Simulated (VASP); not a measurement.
**NaTaO₂: geometry relaxation (part 4 of 4)**

Continued. System: NaTaO₂ (P1, 8 atoms in the cell). Method: Kohn-Sham DFT of a periodic cell, PBE, VASP PAW PBE potentials, recommended, no spin polarisation (VASP 6.6.1); cutoff 520 eV, 7×7×2 k-mesh, Gaussian smearing of 0.05 eV. The structure was built on a prototype by a generator; it need not be a known phase.

Geometry of the input (Å; fractional positions):
```
2.9188  -0.0029  -0.0185
-1.4619  2.5526  0.0383
-0.0732  0.1324  11.6740
Na 0.9959  0.0205  0.9914
Na 0.0177  0.0039  0.5030
Ta 0.3230  0.6698  0.7436
Ta 0.6552  0.3457  0.2529
O  0.3178  0.6748  0.1358
O  0.6690  0.3511  0.6374
O  0.6599  0.3520  0.8599
O  0.3457  0.6790  0.3592
```

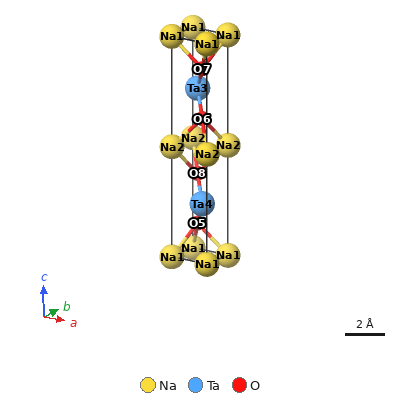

Figure 1. The geometry at step 14, counting from 0 (ball-and-stick view of the cell of the calculation, seen slightly off an axis; atoms are numbered from 1 in the order of the input).

Trajectory as extended XYZ, continued:
```
8
Lattice="2.9559 -0.0019 -0.0153 -1.4796 2.5772 0.0270 -0.0606 0.0885 11.7741" Properties=species:S:1:pos:R:3:forces:R:3 step=3 energy=-63.68528
Na    2.8534    0.1369   11.6709   -0.0026  -0.0525   0.5079
Na    0.0136    0.0564    5.9114   -0.1387   0.0661  -0.4433
Ta   -0.0786    1.8013    8.8124   -0.0431   0.3547  -0.2720
Ta    1.4210    0.9134    2.9277    0.2163  -0.1214   0.2432
O    -0.0675    1.7558    1.6191    0.0849   0.2185  -0.2552
O     1.4136    0.9577    7.4725   -0.0684  -0.0860   0.2461
O     1.3822    0.9743   10.1121    0.2084  -0.2863   0.1271
O    -0.0146    1.7747    4.2824   -0.2568  -0.0931  -0.1540
8
Lattice="2.9723 0.0003 -0.0090 -1.4860 2.5762 0.0079 -0.0358 0.0154 11.7619" Properties=species:S:1:pos:R:3:forces:R:3 step=4 energy=-63.72390
Na    2.8941    0.0640   11.6876    0.0068  -0.0384   0.2820
Na    0.0201    0.0229    5.8854   -0.1346   0.0344  -0.2289
Ta   -0.0606    1.7630    8.7863    0.0416  -0.0105   0.1864
Ta    1.4462    0.8911    2.9264    0.0227  -0.0056  -0.1041
O    -0.0597    1.7558    1.5966    0.1523  -0.0306   0.1162
O     1.4345    0.9083    7.4687   -0.0119  -0.0449  -0.0637
O     1.4215    0.8995   10.1031    0.0444   0.0604  -0.0584
O    -0.0164    1.7437    4.2655   -0.1214   0.0353  -0.1294
8
Lattice="2.9742 0.0005 -0.0083 -1.4867 2.5761 0.0057 -0.0330 0.0070 11.7605" Properties=species:S:1:pos:R:3:forces:R:3 step=5 energy=-63.72437
Na    2.8988    0.0556   11.6895    0.0074  -0.0383   0.2588
Na    0.0208    0.0190    5.8824   -0.1346   0.0307  -0.2039
Ta   -0.0586    1.7586    8.7833    0.0498  -0.0497   0.2323
Ta    1.4491    0.8886    2.9263    0.0044   0.0052  -0.1426
O    -0.0588    1.7558    1.5940    0.1572  -0.0559   0.1571
O     1.4369    0.9027    7.4683   -0.0068  -0.0414  -0.1004
O     1.4260    0.8910   10.1020    0.0287   0.0991  -0.0719
O    -0.0166    1.7401    4.2635   -0.1060   0.0503  -0.1294
8
Lattice="2.9686 0.0008 -0.0062 -1.4837 2.5657 0.0024 -0.0248 -0.0033 11.7094" Properties=species:S:1:pos:R:3:forces:R:3 step=6 energy=-63.73477
Na    2.9018    0.0431   11.6588    0.0153  -0.0330   0.1345
Na    0.0172    0.0161    5.8420   -0.1319   0.0237  -0.0724
Ta   -0.0505    1.7467    8.7517    0.0467  -0.1097  -0.1532
Ta    1.4520    0.8813    2.9090   -0.0471   0.0366   0.0192
O    -0.0495    1.7480    1.5892    0.1222  -0.0887  -0.0939
O     1.4381    0.8898    7.4337    0.0253  -0.0105  -0.0889
O     1.4345    0.8790   10.0565   -0.0080   0.1315   0.2921
O    -0.0217    1.7302    4.2374   -0.0226   0.0501  -0.0373
8
Lattice="2.9691 0.0008 -0.0064 -1.4840 2.5666 0.0027 -0.0255 -0.0023 11.7140" Properties=species:S:1:pos:R:3:forces:R:3 step=7 energy=-63.73488
Na    2.9015    0.0443   11.6616    0.0154  -0.0364   0.1545
Na    0.0175    0.0164    5.8456   -0.1384   0.0256  -0.0915
Ta   -0.0512    1.7478    8.7545    0.0472  -0.1010  -0.1122
Ta    1.4517    0.8820    2.9105   -0.0392   0.0314  -0.0002
O    -0.0503    1.7487    1.5896    0.1288  -0.0824  -0.0707
O     1.4380    0.8909    7.4368    0.0233  -0.0140  -0.0898
O     1.4337    0.8801   10.0606   -0.0051   0.1275   0.2612
O    -0.0213    1.7311    4.2398   -0.0319   0.0493  -0.0513
8
Lattice="2.9691 0.0003 -0.0055 -1.4844 2.5674 0.0052 -0.0220 0.0113 11.7167" Properties=species:S:1:pos:R:3:forces:R:3 step=8 energy=-63.74301
Na    2.9058    0.0545   11.6819    0.0218  -0.0241   0.0295
Na    0.0091    0.0255    5.8348   -0.1112   0.0186  -0.0028
Ta   -0.0460    1.7557    8.7584    0.0222  -0.0333  -0.0079
Ta    1.4527    0.8859    2.9100   -0.0175   0.0252   0.0011
O    -0.0404    1.7478    1.5911    0.0442  -0.0288  -0.0434
O     1.4403    0.8972    7.4350    0.0359   0.0125  -0.0241
O     1.4387    0.8973   10.0744   -0.0054   0.0228   0.0747
O    -0.0263    1.7389    4.2372    0.0099   0.0070  -0.0272
8
Lattice="2.9691 0.0000 -0.0051 -1.4846 2.5677 0.0063 -0.0204 0.0173 11.7180" Properties=species:S:1:pos:R:3:forces:R:3 step=9 energy=-63.74396
Na    2.9077    0.0590   11.6908    0.0277  -0.0189  -0.0221
Na    0.0055    0.0295    5.8302   -0.1020   0.0178   0.0296
Ta   -0.0437    1.7591    8.7601    0.0121  -0.0054   0.0408
Ta    1.4531    0.8876    2.9097   -0.0080   0.0172   0.0010
O    -0.0360    1.7474    1.5918    0.0063  -0.0078  -0.0315
O     1.4413    0.9000    7.4342    0.0411   0.0241   0.0021
O     1.4409    0.9048   10.0805   -0.0090  -0.0194   0.0001
O    -0.0284    1.7423    4.2361    0.0317  -0.0074  -0.0199
8
Lattice="2.9697 -0.0002 -0.0033 -1.4851 2.5715 0.0036 -0.0134 0.0088 11.7253" Properties=species:S:1:pos:R:3:forces:R:3 step=10 energy=-63.74501
Na    2.9167    0.0493   11.7000    0.0194  -0.0139  -0.0167
Na    0.0036    0.0263    5.8343   -0.0846   0.0165   0.0269
Ta   -0.0378    1.7548    8.7661    0.0146   0.0001  -0.0162
Ta    1.4547    0.8875    2.9116    0.0140  -0.0014  -0.0421
O    -0.0342    1.7482    1.5900    0.0125  -0.0138   0.0165
O     1.4479    0.8967    7.4388    0.0362  -0.0033   0.0563
O     1.4469    0.8982   10.0877   -0.0092  -0.0019  -0.0024
O    -0.0249    1.7416    4.2362   -0.0029   0.0177  -0.0224
8
Lattice="2.9698 -0.0002 -0.0031 -1.4851 2.5720 0.0032 -0.0125 0.0077 11.7262" Properties=species:S:1:pos:R:3:forces:R:3 step=11 energy=-63.74504
Na    2.9178    0.0481   11.7011    0.0178  -0.0134  -0.0149
Na    0.0033    0.0258    5.8348   -0.0739   0.0149   0.0268
Ta   -0.0370    1.7543    8.7669    0.0125   0.0023  -0.0250
Ta    1.4549    0.8875    2.9119    0.0145  -0.0052  -0.0486
O    -0.0340    1.7483    1.5897    0.0117  -0.0144   0.0242
O     1.4487    0.8963    7.4394    0.0347  -0.0045   0.0657
O     1.4476    0.8973   10.0886   -0.0101   0.0005  -0.0040
O    -0.0245    1.7415    4.2362   -0.0071   0.0199  -0.0243
8
Lattice="2.9680 -0.0002 -0.0018 -1.4843 2.5723 0.0015 -0.0077 0.0028 11.7220" Properties=species:S:1:pos:R:3:forces:R:3 step=12 energy=-63.74579
Na    2.9220    0.0423   11.6978    0.0174  -0.0132  -0.0127
Na    0.0011    0.0243    5.8337   -0.0643   0.0154   0.0149
Ta   -0.0327    1.7506    8.7634    0.0139   0.0034  -0.0047
Ta    1.4554    0.8866    2.9098    0.0174  -0.0088  -0.0234
O    -0.0325    1.7471    1.5882    0.0160  -0.0151  -0.0067
O     1.4528    0.8937    7.4384    0.0263  -0.0161   0.0304
O     1.4505    0.8929   10.0855   -0.0058   0.0085   0.0051
O    -0.0224    1.7402    4.2327   -0.0209   0.0258  -0.0029
8
Lattice="2.9669 -0.0003 -0.0011 -1.4838 2.5724 0.0005 -0.0047 -0.0002 11.7194" Properties=species:S:1:pos:R:3:forces:R:3 step=13 energy=-63.74605
Na    2.9246    0.0387   11.6958    0.0155  -0.0130  -0.0120
Na   -0.0003    0.0234    5.8330   -0.0587   0.0154   0.0114
Ta   -0.0301    1.7484    8.7612    0.0148   0.0068   0.0058
Ta    1.4557    0.8861    2.9085    0.0234  -0.0098  -0.0096
O    -0.0317    1.7464    1.5873    0.0189  -0.0171  -0.0248
O     1.4553    0.8920    7.4379    0.0199  -0.0234   0.0089
O     1.4523    0.8902   10.0836   -0.0044   0.0129   0.0128
O    -0.0211    1.7395    4.2305   -0.0293   0.0282   0.0075
8
Lattice="2.9648 -0.0003 0.0004 -1.4827 2.5727 -0.0015 0.0012 -0.0061 11.7143" Properties=species:S:1:pos:R:3:forces:R:3 step=14 energy=-63.74609
Na    2.9297    0.0316   11.6918    0.0127  -0.0117  -0.0100
Na   -0.0031    0.0215    5.8316   -0.0359   0.0130  -0.0009
Ta   -0.0248    1.7439    8.7570    0.0125   0.0139   0.0303
Ta    1.4563    0.8850    2.9060    0.0311  -0.0208   0.0198
O    -0.0299    1.7449    1.5855    0.0237  -0.0171  -0.0620
O     1.4602    0.8888    7.4367    0.0057  -0.0377  -0.0329
O     1.4558    0.8849   10.0798   -0.0007   0.0248   0.0257
O    -0.0186    1.7380    4.2262   -0.0491   0.0357   0.0300
8
Lattice="2.9659 -0.0003 -0.0004 -1.4833 2.5725 -0.0004 -0.0020 -0.0029 11.7171" Properties=species:S:1:pos:R:3:forces:R:3 step=15 energy=-63.74614
Na    2.9270    0.0354   11.6940    0.0246  -0.0194  -0.0153
Na   -0.0016    0.0225    5.8323   -0.0711   0.0202   0.0170
Ta   -0.0276    1.7463    8.7592    0.0166   0.0111   0.0182
Ta    1.4560    0.8856    2.9073    0.0287  -0.0140  -0.0034
O    -0.0308    1.7457    1.5865    0.0239  -0.0193  -0.0413
O     1.4576    0.8905    7.4373    0.0185  -0.0300  -0.0121
O     1.4539    0.8877   10.0819   -0.0034   0.0185   0.0182
O    -0.0199    1.7388    4.2285   -0.0378   0.0329   0.0188
8
Lattice="2.9662 -0.0002 -0.0001 -1.4834 2.5719 -0.0003 -0.0008 -0.0015 11.7184" Properties=species:S:1:pos:R:3:forces:R:3 step=16 energy=-63.74680
Na    2.9302    0.0356   11.6949    0.0133  -0.0112  -0.0071
Na   -0.0072    0.0246    5.8343   -0.0338   0.0133  -0.0017
Ta   -0.0256    1.7472    8.7613    0.0121   0.0070   0.0156
Ta    1.4574    0.8857    2.9067    0.0128  -0.0131   0.0184
O    -0.0292    1.7444    1.5855    0.0208  -0.0051  -0.0373
O     1.4607    0.8908    7.4394   -0.0052  -0.0193  -0.0107
O     1.4547    0.8891   10.0840    0.0105   0.0108   0.0146
O    -0.0202    1.7403    4.2286   -0.0306   0.0176   0.0083
8
Lattice="2.9665 -0.0002 0.0002 -1.4835 2.5714 -0.0001 0.0004 -0.0001 11.7196" Properties=species:S:1:pos:R:3:forces:R:3 step=17 energy=-63.74716
Na    2.9333    0.0357   11.6957    0.0103  -0.0089  -0.0036
Na   -0.0126    0.0266    5.8362   -0.0175   0.0114  -0.0123
Ta   -0.0236    1.7480    8.7632    0.0101   0.0028   0.0169
Ta    1.4588    0.8857    2.9061    0.0024  -0.0100   0.0327
O    -0.0277    1.7431    1.5845    0.0170   0.0061  -0.0325
O     1.4637    0.8910    7.4413   -0.0219  -0.0124  -0.0099
O     1.4554    0.8905   10.0861    0.0257   0.0049   0.0091
O    -0.0205    1.7417    4.2287   -0.0261   0.0061  -0.0004
8
Lattice="2.9671 -0.0001 0.0008 -1.4837 2.5702 0.0002 0.0027 0.0028 11.7221" Properties=species:S:1:pos:R:3:forces:R:3 step=18 energy=-63.74708
Na    2.9395    0.0360   11.6974    0.0054  -0.0029   0.0051
Na    2.9437    0.0305    5.8407    0.0209   0.0070  -0.0318
Ta   -0.0197    1.7497    8.7671    0.0008  -0.0068   0.0146
Ta    1.4616    0.8858    2.9048   -0.0178  -0.0066   0.0556
O    -0.0246    1.7405    1.5826    0.0151   0.0260  -0.0187
O     1.4696    0.8914    7.4453   -0.0637   0.0081  -0.0084
O     1.4568    0.8932   10.0902    0.0554  -0.0041  -0.0004
O    -0.0211    1.7445    4.2289   -0.0161  -0.0206  -0.0161
8
Lattice="2.9667 -0.0001 0.0004 -1.4835 2.5710 0.0000 0.0012 0.0009 11.7204" Properties=species:S:1:pos:R:3:forces:R:3 step=19 energy=-63.74725
Na    2.9353    0.0358   11.6963    0.0128  -0.0090  -0.0034
Na    2.9505    0.0278    5.8378   -0.0149   0.0132  -0.0165
Ta   -0.0223    1.7486    8.7645    0.0091  -0.0012   0.0195
Ta    1.4597    0.8858    2.9056   -0.0034  -0.0093   0.0373
O    -0.0267    1.7422    1.5839    0.0190   0.0113  -0.0288
O     1.4656    0.8911    7.4426   -0.0334  -0.0089  -0.0078
O     1.4559    0.8914   10.0874    0.0347   0.0020   0.0036
O    -0.0207    1.7426    4.2288   -0.0239   0.0019  -0.0038
8
Lattice="2.9668 -0.0001 0.0006 -1.4836 2.5706 0.0001 0.0018 0.0017 11.7211" Properties=species:S:1:pos:R:3:forces:R:3 step=20 energy=-63.74723
Na    2.9371    0.0359   11.6968    0.0060  -0.0033   0.0023
Na    2.9476    0.0290    5.8391    0.0065   0.0093  -0.0253
Ta   -0.0212    1.7491    8.7656    0.0037  -0.0041   0.0141
Ta    1.4606    0.8858    2.9053   -0.0105  -0.0074   0.0474
O    -0.0258    1.7415    1.5833    0.0174   0.0192  -0.0242
O     1.4674    0.8913    7.4438   -0.0472  -0.0012  -0.0065
O     1.4563    0.8922   10.0886    0.0436  -0.0015   0.0025
O    -0.0209    1.7434    4.2288   -0.0196  -0.0110  -0.0104
8
Lattice="2.9667 -0.0001 0.0005 -1.4836 2.5709 0.0000 0.0014 0.0012 11.7207" Properties=species:S:1:pos:R:3:forces:R:3 step=21 energy=-63.74725
Na    2.9360    0.0358   11.6965    0.0131  -0.0093  -0.0025
Na    2.9494    0.0282    5.8383   -0.0110   0.0128  -0.0180
Ta   -0.0219    1.7488    8.7649    0.0082  -0.0016   0.0172
Ta    1.4600    0.8858    2.9055   -0.0063  -0.0087   0.0401
O    -0.0264    1.7420    1.5837    0.0188   0.0145  -0.0264
O     1.4663    0.8912    7.4431   -0.0372  -0.0064  -0.0075
O     1.4560    0.8917   10.0879    0.0373   0.0011   0.0036
O    -0.0208    1.7429    4.2288   -0.0228  -0.0024  -0.0066
8
Lattice="2.9688 -0.0001 0.0009 -1.4845 2.5713 -0.0004 0.0033 0.0004 11.7240" Properties=species:S:1:pos:R:3:forces:R:3 step=22 energy=-63.74743
Na    2.9409    0.0344   11.6999    0.0049  -0.0014   0.0073
Na    2.9502    0.0288    5.8401    0.0008   0.0068  -0.0098
Ta   -0.0199    1.7485    8.7682    0.0001  -0.0030  -0.0116
Ta    1.4615    0.8854    2.9078   -0.0045   0.0005  -0.0442
O    -0.0250    1.7424    1.5826    0.0090   0.0053   0.0359
O     1.4676    0.8905    7.4453   -0.0204  -0.0002   0.0131
O     1.4600    0.8913   10.0912    0.0274  -0.0012  -0.0009
O    -0.0212    1.7432    4.2294   -0.0172  -0.0068   0.0102
8
Lattice="2.9684 -0.0001 0.0008 -1.4844 2.5712 -0.0003 0.0029 0.0006 11.7234" Properties=species:S:1:pos:R:3:forces:R:3 step=23 energy=-63.74743
Na    2.9400    0.0347   11.6993    0.0139  -0.0076   0.0018
Na    2.9501    0.0287    5.8397   -0.0108   0.0126  -0.0146
Ta   -0.0202    1.7485    8.7676    0.0034  -0.0035  -0.0023
Ta    1.4613    0.8854    2.9073   -0.0045  -0.0027  -0.0210
O    -0.0252    1.7423    1.5828    0.0121   0.0076   0.0236
O     1.4674    0.8906    7.4449   -0.0258  -0.0012   0.0080
O     1.4593    0.8914   10.0906    0.0313  -0.0001  -0.0012
O    -0.0211    1.7432    4.2293   -0.0195  -0.0052   0.0057
8
Lattice="2.9686 -0.0001 0.0009 -1.4844 2.5712 -0.0003 0.0031 0.0005 11.7237" Properties=species:S:1:pos:R:3:forces:R:3 step=24 energy=-63.74743
Na    2.9404    0.0345   11.6996    0.0073  -0.0028   0.0051
Na    2.9501    0.0287    5.8399    0.0012   0.0073  -0.0111
Ta   -0.0201    1.7485    8.7679    0.0004  -0.0038  -0.0090
Ta    1.4614    0.8854    2.9075   -0.0050  -0.0009  -0.0335
O    -0.0251    1.7424    1.5827    0.0098   0.0070   0.0312
O     1.4675    0.8905    7.4451   -0.0243  -0.0006   0.0125
O     1.4596    0.8914   10.0909    0.0288  -0.0007  -0.0021
O    -0.0212    1.7432    4.2294   -0.0183  -0.0055   0.0067
8
Lattice="2.9694 -0.0001 0.0012 -1.4848 2.5710 -0.0007 0.0044 -0.0007 11.7232" Properties=species:S:1:pos:R:3:forces:R:3 step=25 energy=-63.74755
Na    2.9432    0.0330   11.6995    0.0064  -0.0013   0.0001
Na    2.9507    0.0288    5.8394   -0.0001   0.0032  -0.0068
Ta   -0.0188    1.7473    8.7674   -0.0001  -0.0015  -0.0041
Ta    1.4619    0.8848    2.9067   -0.0036   0.0040   0.0101
O    -0.0240    1.7424    1.5830    0.0015  -0.0023   0.0058
O     1.4674    0.8895    7.4453   -0.0009   0.0006   0.0019
O     1.4628    0.8903   10.0906    0.0082   0.0011   0.0015
O    -0.0219    1.7425    4.2291   -0.0114  -0.0038  -0.0086
```

Summary:

- outcome: converged
- space group (tolerance 0.01 Å): P1 (1) → P2₁ (4)
- electrons treated: 60
- free energy: −63.7476 eV
- Fermi energy: 6.466 eV
- gap on the k-point mesh: 1.30 eV
- pressure: −0.11 GPa
- final volume: 89.50 Å³
- largest force (length of the vector) at the end: 0.015 eV/Å
- final cell: a = 2.969 Å, b = 2.969 Å, c = 11.723 Å, α = 90.03°, β = 89.96°, γ = 120.01°
- hardware: 1 thread of Intel Xeon (Sapphire Rapids), 64 GiB of memory available, shared host
- wall time: 12 min
- peak memory: 0.21 GiB

Remarks:

Spin–orbit coupling is left out, which matters for Ta.

Checking the settings:

There is a warning in the output of the VASP run above:

```
You have a (more or less) 'small supercell' and for smaller cells
it is recommended to use the reciprocal-space projection scheme!
The real-space optimization is not efficient for small cells and it
is also less accurate ...
Therefore, set LREAL=.FALSE. in the INCAR file.
```

LREAL = Auto evaluates the projectors on a real-space grid. That approximation is meant to save time in large cells, and LREAL = .FALSE. avoids its error.

The run was repeated with this line in the INCAR, and nothing else changed:

```
LREAL = .FALSE.
```

The warning no longer appears.

|  | first run | second run |
| --- | --- | --- |
| energy per atom, σ → 0 (eV) | -7.9684 | -7.9683 |
| relaxed volume per atom (Å³) | 11.19 | 11.18 |
| relaxed length of the first cell vector (Å) | 2.969 | 2.968 |
| relaxed length of the third cell vector (Å) | 11.723 | 11.721 |
| gap on the k mesh (eV) | 1.30 | 1.31 |

Here the values hardly move, which could only be known by checking.

Both runs used VASP 6.6.1, the later one in a build with local bug fixes. The second took 6.6 min on one core of an Intel Xeon 6975P-C, on a shared host.

Launch command:

```sh
cat potpaw_PBE.64/Na_pv/POTCAR potpaw_PBE.64/Ta_pv/POTCAR potpaw_PBE.64/O/POTCAR > POTCAR
mpirun -np 1 vasp_std > vasp.out
```
